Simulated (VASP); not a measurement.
Single-point calculation, with input and output: MgSnO$_{2}$ (part 2 of 2)

The same run, continued: MgSnO$_{2}$ (P4mm, 8 atoms in the cell); Kohn-Sham DFT of a periodic cell, PBE, VASP PAW PBE potentials, recommended, no spin polarisation (VASP 6.6.1); cutoff 520 eV, 3×5×4 k-mesh, Gaussian smearing of 0.05 eV. The structure was built on a prototype by a generator; it need not be a known phase.

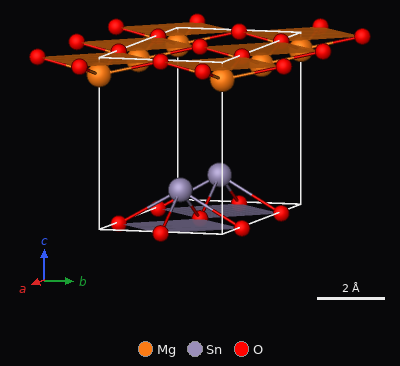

Fig. 1: The input geometry (polyhedral view of the cell of the calculation, seen slightly off an axis; polyhedra are completed across the faces of the cell). An atom can appear more than once, as a periodic image.

**Parts of OUTCAR, continued**
```
 k-point     1 :       0.0000    0.0000    0.0000
  band No.  band energies     occupation
      1     -18.1237      2.00000
      2     -18.0267      2.00000
      3     -18.0241      2.00000
      4     -17.8769      2.00000
      5     -17.8663      2.00000
      6     -17.8662      2.00000
      7     -17.8641      2.00000
      8     -17.8631      2.00000
      9     -17.8595      2.00000
     10     -17.8189      2.00000
     11     -15.7738      2.00000
     12     -14.8261      2.00000
     13     -14.7018      2.00000
     14     -13.8791      2.00000
     15      -3.5993      2.00000
     16      -3.1749      2.00000
     17      -2.0810      2.00000
     18      -2.0810      2.00000
     19      -1.3503      2.00000
     20      -1.0018      2.00000
     21      -0.6620      2.00000
     22      -0.6029      2.00000
     23      -0.3865      2.00000
     24       0.4351      2.00000
     25       0.6669      2.00000
     26       0.7717      2.00000
     27       0.7717      2.00000
     28       1.8976      2.00000
     29       4.3937      0.00000
     30       5.4149      0.00000
     31       7.3875      0.00000
     32       8.0761      0.00000
     33       8.8122      0.00000

 k-point     2 :       0.3333    0.0000    0.0000
  band No.  band energies     occupation
      1     -18.1074      2.00000
      2     -18.0700      2.00000
      3     -17.9697      2.00000
      4     -17.9067      2.00000
      5     -17.8736      2.00000
      6     -17.8673      2.00000
      7     -17.8649      2.00000
      8     -17.8645      2.00000
      9     -17.8419      2.00000
     10     -17.8263      2.00000
     11     -15.6331      2.00000
     12     -15.2598      2.00000
     13     -14.2967      2.00000
     14     -13.9858      2.00000
     15      -3.4946      2.00000
     16      -3.2768      2.00000
     17      -1.9724      2.00000
     18      -1.9254      2.00000
     19      -1.6116      2.00000
     20      -1.4893      2.00000
     21      -0.5844      2.00000
     22      -0.0442      2.00000
     23      -0.0164      2.00000
     24       0.0744      2.00000
     25       0.5180      2.00000
     26       0.5394      2.00000
     27       1.0614      2.00000
     28       1.5524      2.00000
     29       5.0520      0.00000
     30       5.8148      0.00000
     31       6.9268      0.00000
     32       7.5157      0.00000
     33       8.5181      0.00000

 k-point     3 :       0.0000    0.2000    0.0000
  band No.  band energies     occupation
      1     -18.1010      2.00000
      2     -18.0212      2.00000
      3     -18.0137      2.00000
      4     -17.9186      2.00000
      5     -17.8825      2.00000
      6     -17.8715      2.00000
      7     -17.8684      2.00000
      8     -17.8650      2.00000
      9     -17.8386      2.00000
     10     -17.8173      2.00000
     11     -15.5739      2.00000
     12     -14.7509      2.00000
     13     -14.6679      2.00000
     14     -14.0325      2.00000
     15      -4.2818      2.00000
     16      -3.3181      2.00000
     17      -2.0268      2.00000
     18      -1.9187      2.00000
     19      -1.8584      2.00000
     20      -0.9175      2.00000
     21      -0.7183      2.00000
     22      -0.1452      2.00000
     23       0.2245      2.00000
     24       0.3660      2.00000
     25       0.4437      2.00000
     26       0.4525      2.00000
     27       1.1474      2.00000
     28       1.9108      2.00000
     29       4.6695      0.00000
     30       5.8152      0.00000
     31       6.8917      0.00000
     32       7.3842      0.00000
     33       8.6996      0.00000

 k-point     4 :       0.3333    0.2000    0.0000
  band No.  band energies     occupation
      1     -18.0858      2.00000
      2     -18.0532      2.00000
      3     -17.9743      2.00000
      4     -17.9319      2.00000
      5     -17.8789      2.00000
      6     -17.8736      2.00000
      7     -17.8734      2.00000
      8     -17.8714      2.00000
      9     -17.8338      2.00000
     10     -17.8236      2.00000
     11     -15.4508      2.00000
     12     -15.1265      2.00000
     13     -14.3377      2.00000
     14     -14.1071      2.00000
     15      -4.0823      2.00000
     16      -3.6091      2.00000
     17      -2.0495      2.00000
     18      -1.9571      2.00000
     19      -1.3197      2.00000
     20      -1.1383      2.00000
     21      -0.7165      2.00000
     22      -0.7085      2.00000
     23       0.0464      2.00000
     24       0.2968      2.00000
     25       0.7838      2.00000
     26       0.8866      2.00000
     27       1.1913      2.00000
     28       1.6076      2.00000
     29       5.2260      0.00000
     30       5.8481      0.00000
     31       7.2588      0.00000
     32       7.2677      0.00000
     33       7.8900      0.00000

 k-point     5 :       0.0000    0.4000    0.0000
  band No.  band energies     occupation
      1     -18.0530      2.00000
      2     -18.0165      2.00000
      3     -18.0133      2.00000
      4     -17.9937      2.00000
      5     -17.8918      2.00000
      6     -17.8756      2.00000
      7     -17.8643      2.00000
      8     -17.8630      2.00000
      9     -17.8218      2.00000
     10     -17.8129      2.00000
     11     -15.0715      2.00000
     12     -14.6249      2.00000
     13     -14.6124      2.00000
     14     -14.4670      2.00000
     15      -5.1129      2.00000
     16      -3.5599      2.00000
     17      -2.6423      2.00000
     18      -1.4536      2.00000
     19      -1.2608      2.00000
     20      -0.6876      2.00000
     21      -0.6324      2.00000
     22      -0.5961      2.00000
     23      -0.3169      2.00000
     24      -0.1539      2.00000
     25       0.8812      2.00000
     26       1.2437      2.00000
     27       1.7506      2.00000
     28       1.9010      2.00000
     29       4.6583      0.00000
     30       5.4491      0.00000
     31       5.9540      0.00000
     32       7.8363      0.00000
     33       8.8537      0.00000

 [... the levels of 12 k-points are left out ...]

 k-point    18 :       0.3333    0.4000    0.5000
  band No.  band energies     occupation
      1     -18.0433      2.00000
      2     -18.0277      2.00000
      3     -18.0014      2.00000
      4     -17.9933      2.00000
      5     -17.8876      2.00000
      6     -17.8795      2.00000
      7     -17.8714      2.00000
      8     -17.8699      2.00000
      9     -17.8195      2.00000
     10     -17.8154      2.00000
     11     -14.9900      2.00000
     12     -14.8060      2.00000
     13     -14.4984      2.00000
     14     -14.4649      2.00000
     15      -4.7480      2.00000
     16      -4.0263      2.00000
     17      -2.3851      2.00000
     18      -1.8803      2.00000
     19      -1.3336      2.00000
     20      -1.2016      2.00000
     21      -0.7992      2.00000
     22      -0.6289      2.00000
     23      -0.1316      2.00000
     24       0.4686      2.00000
     25       0.5299      2.00000
     26       1.1025      2.00000
     27       1.8240      2.00000
     28       2.1738      2.00000
     29       5.4932      0.00000
     30       5.7700      0.00000
     31       6.8556      0.00000
     32       7.1014      0.00000
     33       7.3447      0.00000

------------------------ aborting loop because EDIFF is reached ----------------------------------------

  FORCE on cell =-STRESS in cart. coord.  units (eV):
  Direction    XX          YY          ZZ          XY          YZ          ZX
  --------------------------------------------------------------------------------------
  -------------------------------------------------------------------------------------
  Total        0.0385792      0.0348711      0.0565258      0.0000000      0.0000000      0.0000000
  in kB        0.3895464      0.3521049      0.5707593      0.0000000      0.0000000      0.0000000
  external PRESSURE =       0.4374702 kB  Pullay stress =       0.0000000 kB

 VOLUME and BASIS-vectors are now :
 -----------------------------------------------------------------------------
  energy-cutoff  :      520.00
  volume of cell :      158.67
      direct lattice vectors                 reciprocal lattice vectors
     7.796820000  0.000000000  0.000000000     0.128257418  0.000000000  0.000000000
     0.000000000  3.898410000  0.000000000     0.000000000  0.256514836  0.000000000
     0.000000000  0.000000000  5.220350000     0.000000000  0.000000000  0.191558037

 POSITION                                       TOTAL-FORCE (eV/Angst)
 -----------------------------------------------------------------------------------
      0.00000      0.00000      4.69835         0.000000      0.000000      0.004698
      3.89841      0.00000      4.69835         0.000000      0.000000      0.004698
      1.94921      1.94921      1.04643         0.000000     -0.000000      0.005381
      5.84762      1.94921      1.04643        -0.000000      0.000000      0.005381
      1.94921      0.00000      5.16701         0.000000      0.000000     -0.005461
      5.84762      0.00000      5.16701        -0.000000      0.000000     -0.005461
      0.00000      1.94921      5.16701         0.000000      0.000000     -0.004618
      3.89841      1.94921      5.16701         0.000000     -0.000000     -0.004618
 -----------------------------------------------------------------------------------
    total drift:                                0.000000      0.000000     -0.032685

  FREE ENERGIE OF THE ION-ELECTRON SYSTEM (eV)
  ---------------------------------------------------
  free  energy   TOTEN  =       -44.6837469787 eV

  energy  without entropy=      -44.6837469787  energy(sigma->0) =      -44.68374698
```

**CONTCAR**
```
MgSnO2
   1.00000000000000
     7.7968200000000003    0.0000000000000000    0.0000000000000000
     0.0000000000000000    3.8984100000000002    0.0000000000000000
     0.0000000000000000    0.0000000000000000    5.2203499999999998
  Mg              Sn              O
     2     2     4
Direct
     0.0000000000000000    0.0000000000000000    0.9000070000000022
     0.5000000000000000    0.0000000000000000    0.9000070000000022
     0.2500000000000000    0.5000000000000000    0.2004519999999985
     0.7500000000000000    0.5000000000000000    0.2004519999999985
     0.2500000000000000    0.0000000000000000    0.9897819999999982
     0.7500000000000000    0.0000000000000000    0.9897819999999982
     0.0000000000000000    0.5000000000000000    0.9897819999999982
     0.5000000000000000    0.5000000000000000    0.9897819999999982

  0.00000000E+00  0.00000000E+00  0.00000000E+00
  0.00000000E+00  0.00000000E+00  0.00000000E+00
  0.00000000E+00  0.00000000E+00  0.00000000E+00
  0.00000000E+00  0.00000000E+00  0.00000000E+00
  0.00000000E+00  0.00000000E+00  0.00000000E+00
  0.00000000E+00  0.00000000E+00  0.00000000E+00
  0.00000000E+00  0.00000000E+00  0.00000000E+00
  0.00000000E+00  0.00000000E+00  0.00000000E+00
```

This output came from the following input.

**INCAR**
```
SYSTEM = MgSnO2
ALGO     = Fast           ! electronic algorithm
EDIFF    = 1E-5           ! SCF threshold, eV
ENCUT    = 520            ! plane-wave cutoff, eV
GGA      = PE             ! functional
ISIF     = 2              ! what is computed and relaxed
ISMEAR   = 0              ! smearing method
KPAR     = 4            
LASPH    = .TRUE.         ! aspherical terms in the spheres
LCHARG   = .FALSE.        ! write CHGCAR
LREAL    = Auto         
LWAVE    = .FALSE.        ! write WAVECAR
NELM     = 80             ! most SCF steps
PREC     = Normal         ! precision mode
SIGMA    = 0.05           ! smearing width, eV
```

**KPOINTS**
```
k-points
0
G
  3 5 4
  0 0 0
```

**POSCAR**
```
MgSnO2
1.0
    7.7968200000      0.0000000000      0.0000000000
    0.0000000000      3.8984100000      0.0000000000
    0.0000000000      0.0000000000      5.2203500000
Mg Sn O
2 2 4
Direct
    0.0000000000      0.0000000000      0.9000070000
    0.5000000000      0.0000000000      0.9000070000
    0.2500000000      0.5000000000      0.2004520000
    0.7500000000      0.5000000000      0.2004520000
    0.2500000000      0.0000000000      0.9897820000
    0.7500000000      0.0000000000      0.9897820000
    0.0000000000      0.5000000000      0.9897820000
    0.5000000000      0.5000000000      0.9897820000
```

Launched with:
```bash
cat potpaw_PBE.64/Mg/POTCAR potpaw_PBE.64/Sn_d/POTCAR potpaw_PBE.64/O/POTCAR > POTCAR
mpirun -np 4 vasp_std > vasp.out
```

**Results in brief**

```json
{"quantity": "outcome", "value": "converged"}
{"quantity": "space group (tolerance 0.01 Å)", "value": "P4mm (99)"}
{"quantity": "electrons treated", "value": "56"}
{"quantity": "free energy", "value": "−44.6837 eV"}
{"quantity": "gap on the k-point mesh", "value": "1.69 eV"}
{"quantity": "pressure", "value": "0.04 GPa"}
{"quantity": "largest force (length of the vector)", "value": "0.005 eV/Å"}
{"quantity": "hardware", "value": "4 threads of AMD EPYC (Zen 3), 1656 GiB of memory available, shared host"}
{"quantity": "wall time", "value": "24 s (CPU time 93 s)"}
{"quantity": "peak memory", "value": "0.2 GiB"}
```

Refining the calculation:

The output of the VASP run above holds a warning:

```
You have a (more or less) 'small supercell' and for smaller cells
it is recommended to use the reciprocal-space projection scheme!
The real-space optimization is not efficient for small cells and it
is also less accurate ...
Therefore, set LREAL=.FALSE. in the INCAR file.
```

LREAL = Auto evaluates the projectors on a real-space grid. That approximation is meant to save time in large cells, and LREAL = .FALSE. avoids its error.

So the calculation was run again with this line in the INCAR, and nothing else changed:

```
LREAL = .FALSE.
```

The warning no longer appears.

|  | first run | second run |
| --- | --- | --- |
| energy per atom, σ → 0 (eV) | -5.5855 | -5.5850 |
| pressure (GPa) | 0.04 | 0.06 |
| gap on the k mesh (eV) | 1.69 | 1.69 |
| largest force on an atom (eV/Å) | 0.005 | 0.001 |

Here the changes are small in absolute terms, which could only be known by checking.

Both runs used VASP 6.6.1, the later one in a build with local bug fixes. The second took 57 s on one core of an Intel Xeon Platinum 8375C, on a shared host.
